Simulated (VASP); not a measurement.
## Geometry relaxation, with input and output: Cd4TeO3 (part 2 of 4)

Cd4TeO3 (P1, 8 atoms in the cell); Kohn-Sham DFT of a periodic cell, PBE, VASP PAW PBE potentials, recommended, no spin polarisation (VASP 6.6.1); cutoff 520 eV, 6×6×6 k-mesh, Gaussian smearing of 0.15 eV. The structure was built on a prototype by a generator; it need not be a known phase.

Geometry of the input (Å; fractional positions):
```
-2.7785  2.7245  5.0097
2.8575  -2.9075  5.1548
2.7703  2.8992  -5.1110
Cd 0.1350  0.1624  0.5893
Cd 0.5280  0.5762  0.3907
Cd 0.4392  0.8721  0.0375
Cd 0.8913  0.4453  0.0188
Te 0.9713  0.9692  0.9533
O  0.5193  0.4799  0.9908
O  0.7599  0.2581  0.4884
O  0.2424  0.7459  0.4836
```

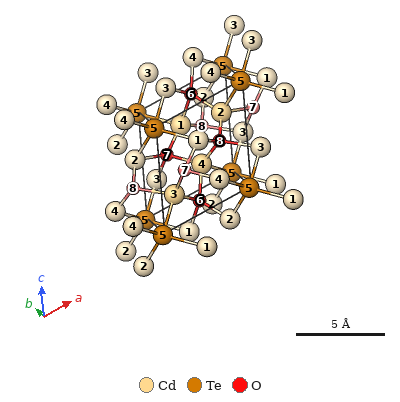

The structure as given in the input (ball-and-stick view of the cell of the calculation, set on other vectors, seen slightly off an axis; neighbours outside the cell are drawn fainter; atoms are numbered from 1 in the order of the input). An atom can appear more than once, as a periodic image.

### OSZICAR, continued
```
DAV:   1    -0.271570710698E+02   -0.17980E-02   -0.48664E-01  9662   0.383E+00    0.261E-01
RMM:   2    -0.271564858296E+02    0.58524E-03   -0.63904E-03  9632   0.480E-01    0.117E-01
RMM:   3    -0.271562801395E+02    0.20569E-03   -0.73325E-04  9632   0.148E-01    0.620E-02
RMM:   4    -0.271562269820E+02    0.53157E-04   -0.17857E-04  9633   0.644E-02    0.300E-02
RMM:   5    -0.271562270628E+02   -0.80744E-07   -0.30553E-05  6423   0.272E-02
  19 F= -.27156227E+02 E0= -.27154998E+02  d E =-.955430E-03
       N       E                     dE             d eps       ncg     rms          rms(c)
DAV:   1    -0.271585518539E+02   -0.23249E-02   -0.10116E+00  9632   0.553E+00    0.375E-01
RMM:   2    -0.271573176954E+02    0.12342E-02   -0.13344E-02  9632   0.690E-01    0.168E-01
RMM:   3    -0.271568884694E+02    0.42923E-03   -0.15311E-03  9632   0.213E-01    0.904E-02
RMM:   4    -0.271567750910E+02    0.11338E-03   -0.37521E-04  9633   0.932E-02    0.440E-02
RMM:   5    -0.271567741675E+02    0.92355E-06   -0.65592E-05  7712   0.396E-02
  20 F= -.27156774E+02 E0= -.27155548E+02  d E =-.150254E-02
       N       E                     dE             d eps       ncg     rms          rms(c)
DAV:   1    -0.271581529481E+02   -0.13779E-02   -0.63251E-01  9770   0.418E+00    0.211E-01
RMM:   2    -0.271578545380E+02    0.29841E-03   -0.54256E-03  9632   0.446E-01    0.107E-01
RMM:   3    -0.271576289510E+02    0.22559E-03   -0.76758E-04  9632   0.152E-01    0.467E-02
RMM:   4    -0.271575940208E+02    0.34930E-04   -0.16443E-04  9637   0.635E-02    0.207E-02
RMM:   5    -0.271575940749E+02   -0.54082E-07   -0.24062E-05  6196   0.226E-02
  21 F= -.27157594E+02 E0= -.27156368E+02  d E =-.819907E-03
       N       E                     dE             d eps       ncg     rms          rms(c)
DAV:   1    -0.271582415007E+02   -0.64748E-03   -0.28626E-01  9827   0.281E+00    0.140E-01
RMM:   2    -0.271581072203E+02    0.13428E-03   -0.24626E-03  9632   0.300E-01    0.714E-02
RMM:   3    -0.271580051434E+02    0.10208E-03   -0.35003E-04  9632   0.103E-01    0.315E-02
RMM:   4    -0.271579890812E+02    0.16062E-04   -0.75201E-05  9578   0.429E-02    0.140E-02
RMM:   5    -0.271579889586E+02    0.12254E-06   -0.10621E-05  5646   0.152E-02
  22 F= -.27157989E+02 E0= -.27156763E+02  d E =-.121479E-02
       N       E                     dE             d eps       ncg     rms          rms(c)
DAV:   1    -0.271594568660E+02   -0.14678E-02   -0.11441E+00  9632   0.563E+00    0.282E-01
RMM:   2    -0.271589165095E+02    0.54036E-03   -0.98033E-03  9632   0.601E-01    0.143E-01
RMM:   3    -0.271585090024E+02    0.40751E-03   -0.13866E-03  9632   0.205E-01    0.625E-02
RMM:   4    -0.271584462415E+02    0.62761E-04   -0.29691E-04  9636   0.852E-02    0.278E-02
RMM:   5    -0.271584466688E+02   -0.42721E-06   -0.44157E-05  6689   0.304E-02
  23 F= -.27158447E+02 E0= -.27157221E+02  d E =-.167250E-02
       N       E                     dE             d eps       ncg     rms          rms(c)
DAV:   1    -0.271588339974E+02   -0.38776E-03   -0.51200E-01  9812   0.372E+00    0.138E-01
RMM:   2    -0.271590456101E+02   -0.21161E-03   -0.45516E-03  9632   0.379E-01    0.668E-02
RMM:   3    -0.271590257496E+02    0.19860E-04   -0.47457E-04  9632   0.123E-01    0.365E-02
RMM:   4    -0.271590149875E+02    0.10762E-04   -0.80260E-05  9556   0.462E-02    0.179E-02
RMM:   5    -0.271590147337E+02    0.25375E-06   -0.17031E-05  5825   0.203E-02
  24 F= -.27159015E+02 E0= -.27157788E+02  d E =-.568065E-03
```

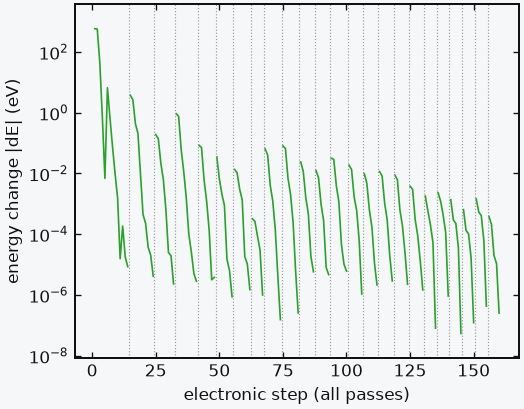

Convergence of the self-consistent field: energy change |dE| against the electronic step. Each stretch between dotted lines is the SCF of one geometry step of a relaxation. The 24 ionic steps take 5 to 14 electronic steps each. The density is held fixed in the first few steps, and dE rises again when its update begins.

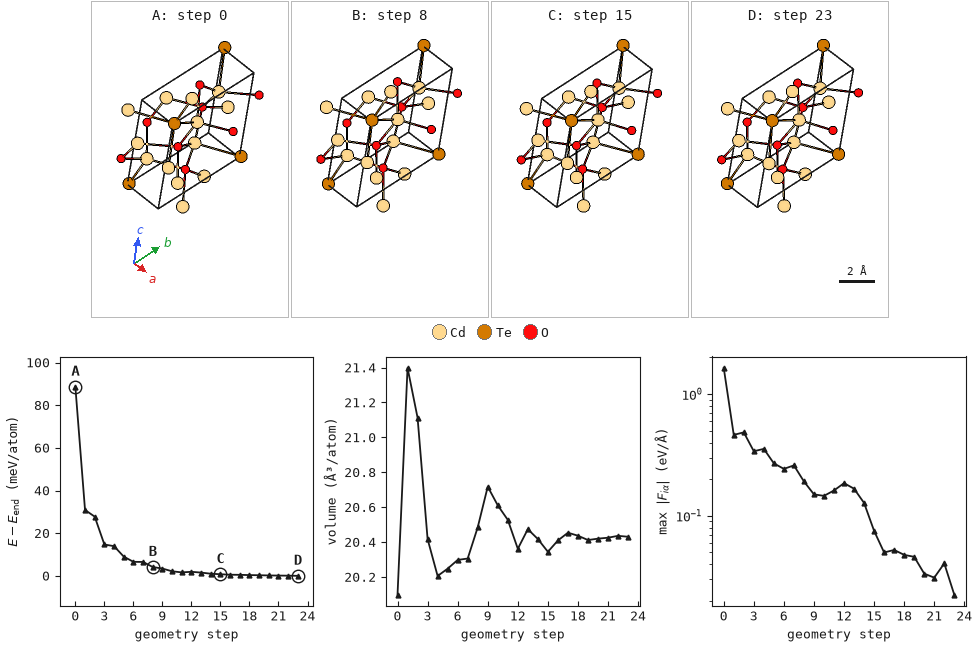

Frames of the relaxation (ball-and-stick view of the reduced cell, with bonded neighbours outside it, seen slightly off an axis) above the curves, on which the letters mark them (steps are counted from 0).

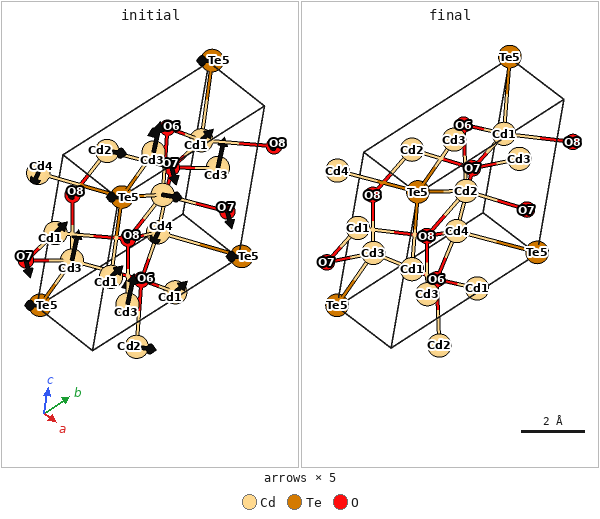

Before (left) and after (right) the relaxation, at one scale (ball-and-stick view of the reduced cell, with bonded neighbours outside it, seen slightly off an axis). The black arrows give the displacements (without the part carried along by the change of the cell), magnified 5 times. The energy falls by 88.7 meV per atom in 23 geometry steps. Largest force component: 1.6 eV/Å at the start, 0.022 eV/Å at the end. The atom that moves furthest relative to the cell is Cd3 (0.21 Å). Largest moves by element: Cd 0.21 Å, O 0.17 Å, Te 0.17 Å. The volume changes by +1.7 %, with a 5.625 → 5.652 Å (+0.5 %), b 5.628 → 5.656 Å (+0.5 %), c 6.344 → 6.496 Å (+2.4 %), β 65.4° → 64.0°. Distances before and after: Cd3–O8 2.529 → 2.291 Å, Cd4–O8 2.071 → 2.282 Å, Cd1–O7 2.089 → 2.287 Å, Cd2–O8 2.104 → 2.277 Å. Among the angles that change: Cd2–O6–Cd3 103.0° → 116.2°, O6–Cd2–O8 125.8° → 115.3°, O6–Cd2–O7 104.8° → 114.5°. The space group stays P1 (No. 1). (Atoms are counted from 1 in the order of the input.)

### Parts of OUTCAR
```
PREC = Normal
   ENCUT = 520
   EDIFF = 1E-5
   ISMEAR = 0
   LREAL = Auto
   LASPH = True
   NELM = 80
   ISIF = 3
   GGA = PE
   IBRION = 2
   NSW = 110
   EDIFFG = -0.03
   ISYM = 0

 ion  position               nearest neighbor table
   1  0.135  0.162  0.589-   7 2.09   6 2.20   8 2.40   5 2.92   2 3.18   4 3.32   3 3.45   4 3.57
                             3 3.76   3 3.77
   2  0.528  0.576  0.391-   8 2.10   6 2.22   7 2.45   5 2.62   4 3.15   1 3.18   3 3.59   3 3.65
                             3 3.72
   3  0.439  0.872  0.038-   7 2.22   6 2.36   8 2.53   5 2.65   1 3.45   4 3.50   2 3.59   2 3.65
                             2 3.72   1 3.76   1 3.77
   4  0.891  0.445  0.019-   8 2.07   6 2.22   7 2.39   5 2.84   2 3.15   1 3.32   3 3.50   1 3.57

   5  0.971  0.969  0.953-   2 2.62   3 2.65   4 2.84   1 2.92
   6  0.519  0.480  0.991-   1 2.20   4 2.22   2 2.22   3 2.36
   7  0.760  0.258  0.488-   1 2.09   3 2.22   4 2.39   2 2.45
   8  0.242  0.746  0.484-   4 2.07   2 2.10   1 2.40   3 2.53

IMPORTANT INFORMATION: All symmetrisations will be switched off!
NOSYMM: (Re-)initialisation of all symmetry stuff for point group C_1.

----------------------------------------------------------------------------------------

                                     Primitive cell

  volume of cell :     160.7877

  direct lattice vectors                    reciprocal lattice vectors
    -2.778494650  2.724528620  5.009748570    -0.000526943  0.179646536  0.101618625
     2.857516060 -2.907470990  5.154791620     0.176938798  0.002007138  0.097041796
     2.770253290  2.899229640 -5.111039360     0.177936955  0.178110612  0.001822330

  length of vectors
     6.343553378  6.571960304  6.496349678     0.206396464  0.201812975  0.251770274

  position of ions in fractional coordinates (direct lattice)
     0.134951960  0.162421630  0.589348150
     0.528022680  0.576185960  0.390749100
     0.439247850  0.872095630  0.037548860
     0.891267120  0.445291320  0.018813780
     0.971329470  0.969202020  0.953302230
     0.519341250  0.479913320  0.990806940
     0.759949580  0.258148240  0.488358030
     0.242398300  0.745917200  0.483563850

  ion indices of the primitive-cell ions
   primitive index   ion index
                 1           1
                 2           2
                 3           3
                 4           4
                 5           5
                 6           6
                 7           7
                 8           8

----------------------------------------------------------------------------------------

 KPOINTS: regular mesh

Automatic generation of k-mesh.
 Grid dimensions read from file:
 generate k-points for:    6    6    6

 Generating k-lattice:

  Cartesian coordinates                     Fractional coordinates (reciprocal lattice)
    -0.000087824  0.029941089  0.016936438     0.166666667 -0.000000000  0.000000000
     0.029489800  0.000334523  0.016173633    -0.000000000  0.166666667  0.000000000
     0.029656159  0.029685102  0.000303722    -0.000000000  0.000000000  0.166666667

  Length of vectors
     0.034399411  0.033635496  0.041961712

  Shift w.r.t. Gamma in fractional coordinates (k-lattice)
     0.000000000  0.000000000  0.000000000

 Subroutine IBZKPT returns following result:
 ===========================================

 Found    112 irreducible k-points:

 Following reciprocal coordinates:
            Coordinates               Weight
  0.000000  0.000000  0.000000      1.000000
  0.166667  0.000000 -0.000000      2.000000
  0.333333  0.000000 -0.000000      2.000000
  0.500000  0.000000  0.000000      1.000000
 -0.000000  0.166667 -0.000000      2.000000
  0.166667  0.166667 -0.000000      2.000000
  0.333333  0.166667  0.000000      2.000000
  0.500000  0.166667 -0.000000      2.000000
 -0.333333  0.166667  0.000000      2.000000
 -0.166667  0.166667 -0.000000      2.000000
  0.000000  0.333333 -0.000000      2.000000
  0.166667  0.333333 -0.000000      2.000000
  0.333333  0.333333 -0.000000      2.000000
  0.500000  0.333333 -0.000000      2.000000
 -0.333333  0.333333 -0.000000      2.000000
 -0.166667  0.333333 -0.000000      2.000000
 -0.000000  0.500000  0.000000      1.000000
  0.166667  0.500000 -0.000000      2.000000
  0.333333  0.500000  0.000000      2.000000
  0.500000  0.500000  0.000000      1.000000
 -0.000000  0.000000  0.166667      2.000000
  0.166667 -0.000000  0.166667      2.000000
  0.333333  0.000000  0.166667      2.000000
  0.500000  0.000000  0.166667      2.000000
 [... further k-points ...]
   k-points           NKPTS =    112   k-points in BZ     NKDIM =    112   number of bands    NBANDS=     43
   number of dos      NEDOS =    301   number of ions     NIONS =      8
   total plane-waves  NPLWV =  51840
   dimension x,y,z NGX =    36 NGY =   40 NGZ =   36
   dimension x,y,z NGXF=    72 NGYF=   80 NGZF=   72
   ions per type =               4   1   3
   NGX,Y,Z   is equivalent  to a cutoff of   9.43, 10.12,  9.21 a.u.
   NGXF,Y,Z  is equivalent  to a cutoff of  18.87, 20.24, 18.43 a.u.
 SYSTEM =  unknown system
   PREC   = normal    normal or accurate (medium, high low for compatibility)
   ISTART =      0    job   : 0-new  1-cont  2-samecut
   ICHARG =      2    charge: 1-file 2-atom 10-const
   ISPIN  =      1    spin polarized calculation?
   LNONCOLLINEAR =      F non collinear calculations
   LSORBIT =      F    spin-orbit coupling
   LASPH  =      T    aspherical Exc in radial PAW
   ENCUT  =  520.0 eV  38.22 Ry    6.18 a.u.  11.79 12.22 12.08*2*pi/ulx,y,z
   NELM   =     80;   NELMIN=  2; NELMDL= -5     # of ELM steps
   EDIFF  = 0.1E-04   stopping-criterion for ELM
   LREAL  =      T    real-space projection
   EDIFFG = -.3E-01   stopping-criterion for IOM
   NSW    =    110    number of steps for IOM
   IBRION =      2    ionic relax: 0-MD 1-quasi-New 2-CG
   NFREE  =      1    steps in history (QN), initial steepest desc. (CG)
   ISIF   =      3    stress and relaxation
   ISYM   =      0    0-nonsym 1-usesym 2-fastsym
   POTIM  = 0.5000    time-step for ionic-motion
   TEBEG  =    0.0;   TEEND  =   0.0 temperature during run
   PSTRESS=    0.0 pullay stress
   NELECT =      72.0000    total number of electrons
   NUPDOWN=      -1.0000    fix difference up-down
   EMIN   =  10.00;   EMAX   =-10.00  energy-range for DOS
   EFERMI =   0.00;   METHOD = LEGACY
   ISMEAR =     0;   SIGMA  =   0.15  broadening in eV -4-tet -1-fermi 0-gaus
   EFERMI_NEDOS =   21; number of points for ismear=-14 and -15
   IALGO  =     68    algorithm
   IMIX   =      4    mixing-type and parameters
     AMIX     =   0.40;   BMIX     =  1.00
     AMIX_MAG =   1.60;   BMIX_MAG =  1.00
  volume/ion in A,a.u.               =      20.10       135.63
  Fermi-wavevector in a.u.,A,eV,Ry     =   1.252472  2.366829 21.343272  1.568686
  Thomas-Fermi vector in A             =   2.386371
   LORBIT       =      0    0 simple, 1 ext, 2 COOP (PROOUT), +10 PAW based schemes
   GGA     = PE    functional components
   LHFCALC =     F    Hartree Fock is set to
   AEXX    =    0.0000 exact exchange contribution
   IVDW    =     0    specifies the selected vdW correction
   LEPSILON=     F    determine dielectric tensor
   LRPA    =     F    only Hartree local field effects (RPA)
 conjugate gradient relaxation of ions
 non-spin polarized calculation
 RMM-DIIS sequential band-by-band and
 Gauss-broadening in eV      SIGMA  =   0.15
  energy-cutoff  :      520.00
  volume of cell :      160.79
 maximum number of plane-waves:      4352
   NGX = 23   NGY = 25   NGZ = 25

--------------------------------------- Ionic step        1  -------------------------------------------

 number of electron      72.0000002 magnetization

 Free energy of the ion-electron system (eV)
  ---------------------------------------------------
  ext. energy  EPLUGINS =         0.00000000
  ---------------------------------------------------
  free energy    TOTEN  =       -26.44979612 eV

  energy without entropy =      -26.44751826  energy(sigma->0) =      -26.44865719

------------------------ aborting loop because EDIFF is reached ----------------------------------------

  FORCE on cell =-STRESS in cart. coord.  units (eV):
  Direction    XX          YY          ZZ          XY          YZ          ZX
  --------------------------------------------------------------------------------------
  -------------------------------------------------------------------------------------
  Total        3.0674738      4.7155593      2.9577425      0.6596637      6.2011264     -0.6482355
  in kB       30.5659981     46.9884303     29.4725754      6.5732525     61.7914391     -6.4593761
  external PRESSURE =      35.6756679 kB  Pullay stress =       0.0000000 kB

 VOLUME and BASIS-vectors are now :
 -----------------------------------------------------------------------------
  energy-cutoff  :      520.00
  volume of cell :      160.79
      direct lattice vectors                 reciprocal lattice vectors
    -2.778494650  2.724528620  5.009748570    -0.000526943  0.179646536  0.101618625
     2.857516060 -2.907470990  5.154791620     0.176938798  0.002007138  0.097041796
     2.770253290  2.899229640 -5.111039360     0.177936955  0.178110612  0.001822330

 POSITION                                       TOTAL-FORCE (eV/Angst)
```

(Continued in part 3 of 4.)

The PBE cell relaxation behind this (8 atoms in its input) took 13 min of wall time on 8 MPI ranks of Intel Xeon Platinum 8559C (Emerald Rapids). Launch command: `mpirun -np 8 vasp_std > vasp.out`. The host was shared with other jobs.

Follow-up:

There is a warning in the output of the VASP run above:

```
You have a (more or less) 'small supercell' and for smaller cells
it is recommended to use the reciprocal-space projection scheme!
The real-space optimization is not efficient for small cells and it
is also less accurate ...
Therefore, set LREAL=.FALSE. in the INCAR file.
```

LREAL = Auto evaluates the projectors on a real-space grid. That approximation is meant to save time in large cells, and LREAL = .FALSE. avoids its error.

The run was repeated with this line in the INCAR, and nothing else changed:

```
LREAL = .FALSE.
```

The warning no longer appears.

|  | first run | second run |
| --- | --- | --- |
| energy per atom, σ → 0 (eV) | -3.3947 | -3.3947 |
| relaxed length of the first cell vector (Å) | 6.496 | 6.494 |

Here the values hardly move, which could only be known by checking. The table's cell vectors are those of the input file, which needn't be the axes named or drawn above.

Both runs used VASP 6.6.1, the later one in a build with local bug fixes that don't change this comparison. The second took 142 min on one core of an Intel Xeon Platinum 8375C, on a shared host.
